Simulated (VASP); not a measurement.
**Run report: AlInSbAs, potential calculation (part 2 of 2)**

The same run, continued: AlInSbAs (interface cell, 8 atoms in the cell); Kohn-Sham DFT of a periodic cell, LDA, VASP PAW LDA potentials, recommended, no spin polarisation (VASP 6.6.1); cutoff 220 eV, 3×2×2 k-mesh, Gaussian smearing of 0.05 eV. 

Geometry of the input (Å; fractional positions):
```
4.3459  0.0000  0.0000
0.0000  6.1461  0.0000
0.0000  0.0000  8.6923
Al 0.0000  0.0000  0.0000
Al 0.5000  0.5000  0.2535
Sb 0.0000  0.2500  0.2535
Sb 0.5000  0.7500  0.0000
In 0.0000  0.0000  0.5070
In 0.5000  0.5000  0.7535
As 0.0000  0.2500  0.7535
As 0.5000  0.7500  0.5070
```

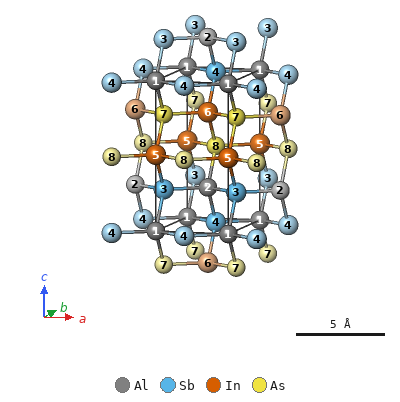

The structure as given in the input (ball-and-stick view of the cell of the calculation, seen slightly off an axis; neighbours outside the cell are drawn fainter; atoms are numbered from 1 in the order of the input). An atom can appear more than once, as a periodic image.

**Parts of OUTCAR, continued**
```
 k-point     2 :       0.3333    0.0000    0.0000
  band No.  band energies     occupation
      1     -10.1703      2.00000
      2     -10.1631      2.00000
      3     -10.1107      2.00000
      4     -10.0704      2.00000
      5     -10.0288      2.00000
      6     -10.0167      2.00000
      7      -9.9831      2.00000
      8      -9.9782      2.00000
      9      -9.9509      2.00000
     10      -9.9446      2.00000
     11      -6.4150      2.00000
     12      -5.5710      2.00000
     13      -5.0721      2.00000
     14      -4.8065      2.00000
     15      -1.2048      2.00000
     16      -1.0755      2.00000
     17      -0.9146      2.00000
     18       0.7713      2.00000
     19       0.9786      2.00000
     20       1.9076      2.00000
     21       1.9160      2.00000
     22       2.0714      2.00000
     23       2.0837      2.00000
     24       2.5778      2.00000
     25       2.6880      2.00000
     26       3.8630      2.00000
     27       5.9201      0.00000
     28       5.9768      0.00000
     29       6.3995      0.00000
     30       6.4453      0.00000
     31       6.5081      0.00000

 k-point     3 :       0.0000    0.5000    0.0000
  band No.  band energies     occupation
      1     -10.1809      2.00000
      2     -10.1470      2.00000
      3     -10.0841      2.00000
      4     -10.0730      2.00000
      5     -10.0476      2.00000
      6     -10.0170      2.00000
      7      -9.9942      2.00000
      8      -9.9641      2.00000
      9      -9.9622      2.00000
     10      -9.9349      2.00000
     11      -6.4002      2.00000
     12      -6.3667      2.00000
     13      -5.3859      2.00000
     14      -5.3505      2.00000
     15      -1.3030      2.00000
     16      -1.2941      2.00000
     17       0.7749      2.00000
     18       0.7815      2.00000
     19       2.8778      2.00000
     20       2.8876      2.00000
     21       2.8916      2.00000
     22       2.9054      2.00000
     23       3.3491      2.00000
     24       3.3558      2.00000
     25       3.3605      2.00000
     26       3.3614      2.00000
     27       5.1757      0.00000
     28       5.2002      0.00000
     29       6.1321      0.00000
     30       6.1511      0.00000
     31       7.0996      0.00000

 k-point     4 :       0.3333    0.5000    0.0000
  band No.  band energies     occupation
      1     -10.1692      2.00000
      2     -10.1515      2.00000
      3     -10.1047      2.00000
      4     -10.0786      2.00000
      5     -10.0382      2.00000
      6     -10.0199      2.00000
      7      -9.9815      2.00000
      8      -9.9746      2.00000
      9      -9.9496      2.00000
     10      -9.9456      2.00000
     11      -5.9729      2.00000
     12      -5.9398      2.00000
     13      -4.9748      2.00000
     14      -4.9338      2.00000
     15      -1.2019      2.00000
     16      -1.1816      2.00000
     17      -0.7037      2.00000
     18      -0.6873      2.00000
     19       1.2307      2.00000
     20       1.2358      2.00000
     21       2.2532      2.00000
     22       2.2624      2.00000
     23       3.0186      2.00000
     24       3.0206      2.00000
     25       3.2238      2.00000
     26       3.2341      2.00000
     27       5.8030      0.00000
     28       5.8138      0.00000
     29       7.4262      0.00000
     30       7.4284      0.00000
     31       7.8946      0.00000

 k-point     5 :       0.0000    0.0000    0.5000
  band No.  band energies     occupation
      1     -10.1714      2.00000
      2     -10.1600      2.00000
      3     -10.1127      2.00000
      4     -10.0520      2.00000
      5     -10.0322      2.00000
      6     -10.0106      2.00000
      7      -9.9997      2.00000
      8      -9.9674      2.00000
      9      -9.9635      2.00000
     10      -9.9378      2.00000
     11      -6.8922      2.00000
     12      -6.2841      2.00000
     13      -5.3275      2.00000
     14      -4.6911      2.00000
     15      -1.4078      2.00000
     16      -1.0411      2.00000
     17       1.0632      2.00000
     18       1.1005      2.00000
     19       1.2214      2.00000
     20       1.9518      2.00000
     21       2.3868      2.00000
     22       2.4484      2.00000
     23       3.1118      2.00000
     24       3.2212      2.00000
     25       4.0171      2.00000
     26       4.0889      2.00000
     27       5.8751      0.00000
     28       6.0767      0.00000
     29       6.1486      0.00000
     30       6.5232      0.00000
     31       7.5877      0.00000

 k-point     6 :       0.3333    0.0000    0.5000
  band No.  band energies     occupation
      1     -10.1700      2.00000
      2     -10.1624      2.00000
      3     -10.1100      2.00000
      4     -10.0692      2.00000
      5     -10.0279      2.00000
      6     -10.0160      2.00000
      7      -9.9828      2.00000
      8      -9.9781      2.00000
      9      -9.9504      2.00000
     10      -9.9448      2.00000
     11      -6.2891      2.00000
     12      -5.7451      2.00000
     13      -5.2332      2.00000
     14      -4.6472      2.00000
     15      -1.3534      2.00000
     16      -1.0131      2.00000
     17      -0.0290      2.00000
     18       0.4080      2.00000
     19       1.2450      2.00000
     20       1.3823      2.00000
     21       1.6746      2.00000
     22       1.7409      2.00000
     23       2.5261      2.00000
     24       2.6104      2.00000
     25       2.6830      2.00000
     26       2.7064      2.00000
     27       5.9796      0.00000
     28       6.0900      0.00000
     29       6.7569      0.00000
     30       7.1468      0.00000
     31       7.6781      0.00000

 k-point     7 :       0.0000    0.5000    0.5000
  band No.  band energies     occupation
      1     -10.1786      2.00000
      2     -10.1442      2.00000
      3     -10.0814      2.00000
      4     -10.0715      2.00000
      5     -10.0477      2.00000
      6     -10.0172      2.00000
      7      -9.9930      2.00000
      8      -9.9637      2.00000
      9      -9.9611      2.00000
     10      -9.9346      2.00000
     11      -6.3318      2.00000
     12      -6.2906      2.00000
     13      -5.5329      2.00000
     14      -5.4906      2.00000
     15      -0.5718      2.00000
     16      -0.5226      2.00000
     17      -0.0333      2.00000
     18       0.0160      2.00000
     19       2.7278      2.00000
     20       2.7688      2.00000
     21       2.8940      2.00000
     22       2.9322      2.00000
     23       3.0123      2.00000
     24       3.0542      2.00000
     25       3.1516      2.00000
     26       3.1905      2.00000
     27       6.0710      0.00000
     28       6.0909      0.00000
     29       6.4047      0.00000
     30       6.4088      0.00000
     31       7.6505      0.00000

 k-point     8 :       0.3333    0.5000    0.5000
  band No.  band energies     occupation
      1     -10.1690      2.00000
      2     -10.1512      2.00000
      3     -10.1036      2.00000
      4     -10.0783      2.00000
      5     -10.0368      2.00000
      6     -10.0184      2.00000
      7      -9.9811      2.00000
      8      -9.9742      2.00000
      9      -9.9492      2.00000
     10      -9.9453      2.00000
     11      -5.9111      2.00000
     12      -5.8706      2.00000
     13      -5.1096      2.00000
     14      -5.0621      2.00000
     15      -0.9715      2.00000
     16      -0.9376      2.00000
     17      -0.5748      2.00000
     18      -0.5483      2.00000
     19       1.3556      2.00000
     20       1.3745      2.00000
     21       1.4768      2.00000
     22       1.5003      2.00000
     23       2.9934      2.00000
     24       3.0308      2.00000
     25       3.1204      2.00000
     26       3.1485      2.00000
     27       6.5146      0.00000
     28       6.5378      0.00000
     29       6.8770      0.00000
     30       6.8946      0.00000
     31       8.4072      0.00000

------------------------ aborting loop because EDIFF is reached ----------------------------------------

  FORCE on cell =-STRESS in cart. coord.  units (eV):
  Direction    XX          YY          ZZ          XY          YZ          ZX
  --------------------------------------------------------------------------------------
  -------------------------------------------------------------------------------------
  Total       -3.3292372     -5.6571351     -3.7015405      0.0000000      0.3592920      0.0000000
  in kB      -22.9740240    -39.0381183    -25.5431723      0.0000000      2.4793614      0.0000000
  external PRESSURE =     -29.1851049 kB  Pullay stress =       0.0000000 kB

 VOLUME and BASIS-vectors are now :
 -----------------------------------------------------------------------------
  energy-cutoff  :      220.00
  volume of cell :      232.18
      direct lattice vectors                 reciprocal lattice vectors
     4.345936826  0.000000000  0.000000000     0.230099985  0.000000000  0.000000000
     0.000000000  6.146082800  0.000000000     0.000000000  0.162705260  0.000000000
     0.000000000  0.000000000  8.692334668     0.000000000  0.000000000  0.115043891

 POSITION                                       TOTAL-FORCE (eV/Angst)
 -----------------------------------------------------------------------------------
      0.00000      0.00000      0.00000         0.000000      0.590398     -0.630762
      2.17297      3.07304      2.20339         0.000000      0.617108      0.736894
      0.00000      1.53652      2.20339         0.000000      0.459977     -0.722762
      2.17297      4.60956      0.00000         0.000000      0.691418      1.089647
      0.00000      0.00000      4.40677         0.000000     -0.587957      0.695508
      2.17297      3.07304      6.54955         0.000000     -0.796264     -1.013245
      0.00000      1.53652      6.54955         0.000000     -0.465481      0.634194
      2.17297      4.60956      4.40677         0.000000     -0.509199     -0.789474
 -----------------------------------------------------------------------------------
    total drift:                                0.000000      0.000490     -0.000171

  FREE ENERGIE OF THE ION-ELECTRON SYSTEM (eV)
  ---------------------------------------------------
  free  energy   TOTEN  =       -35.8858138601 eV

  energy  without entropy=      -35.8858121531  energy(sigma->0) =      -35.88581301
```

**CONTCAR**
```
AlInSbAs
   1.00000000000000
     4.3459368255999999    0.0000000000000000    0.0000000000000000
     0.0000000000000000    6.1460828000000003    0.0000000000000000
     0.0000000000000000    0.0000000000000000    8.6923346679000009
  Al              Sb              In              As
     2     2     2     2
Direct
     0.0000000000000000    0.0000000000000000    0.0000000000000000
     0.5000000000000000    0.5000000000000000    0.2534862225000012
     0.0000000000000000    0.2500000000000000    0.2534862225000012
     0.5000000000000000    0.7500000000000000    0.0000000000000000
     0.0000000000000000    0.0000000000000000    0.5069724449000006
     0.5000000000000000    0.5000000000000000    0.7534862225000012
     0.0000000000000000    0.2500000000000000    0.7534862225000012
     0.5000000000000000    0.7500000000000000    0.5069724449000006

  0.00000000E+00  0.00000000E+00  0.00000000E+00
  0.00000000E+00  0.00000000E+00  0.00000000E+00
  0.00000000E+00  0.00000000E+00  0.00000000E+00
  0.00000000E+00  0.00000000E+00  0.00000000E+00
  0.00000000E+00  0.00000000E+00  0.00000000E+00
  0.00000000E+00  0.00000000E+00  0.00000000E+00
  0.00000000E+00  0.00000000E+00  0.00000000E+00
  0.00000000E+00  0.00000000E+00  0.00000000E+00
```

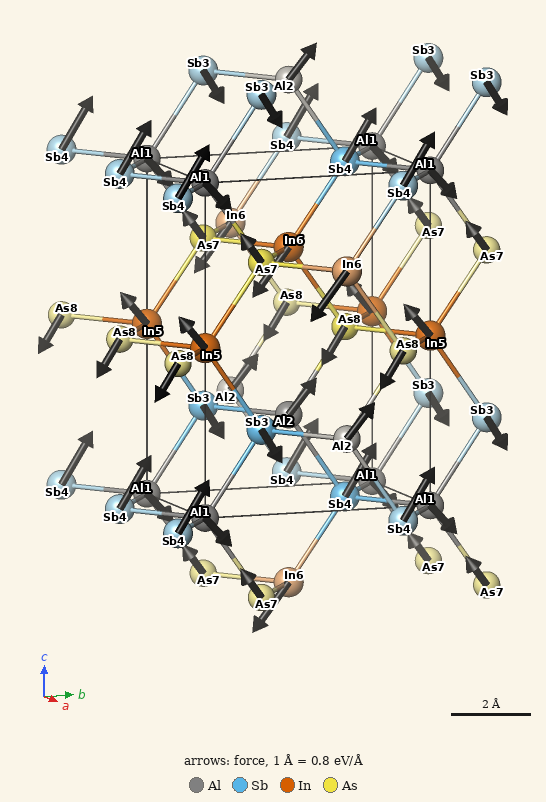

Forces on the atoms as black arrows (ball-and-stick view of the cell of the calculation, seen slightly off an axis; neighbours outside the cell are drawn fainter; atoms are numbered from 1 in the order of the input). The largest act on Sb4 (1.29 eV/Å); In6 (1.29 eV/Å); Al2 (0.96 eV/Å); As8 (0.94 eV/Å), among others. 

The VASP run behind this (8 atoms in its input) took 8.3 s of wall time on 2 MPI ranks of Intel Xeon Platinum 8559C (Emerald Rapids). The command was `mpirun -np 2 vasp_std > vasp.out`. The host was shared with other jobs.

Follow-up:

A setting needs another look in the VASP run above. ENCUT = 220 eV lies below the default cutoff (ENMAX) of the Al potential. An incomplete basis shows most in the stress, where it acts as a false pressure (Pulay stress), and so also in a relaxed cell. The usual choice for stresses is about 1.3 times the largest ENMAX.

The run was repeated with this line in the INCAR, and nothing else changed:

```
ENCUT = 320
```

|  | first run | second run |
| --- | --- | --- |
| pressure (GPa) | -2.92 | -1.69 |
| largest force on an atom (eV/Å) | 1.290 | 1.295 |

With the change the pressure rises by 1.23 GPa. As far as this setting goes, the second run's values are the better ones. The other settings and the input cell are as before, and weren't tested.

Both runs used VASP 6.6.1, the later one in a build with local bug fixes that don't change this comparison. The second took 14 s on one core of an Intel Xeon 6975P-C, on a shared host.
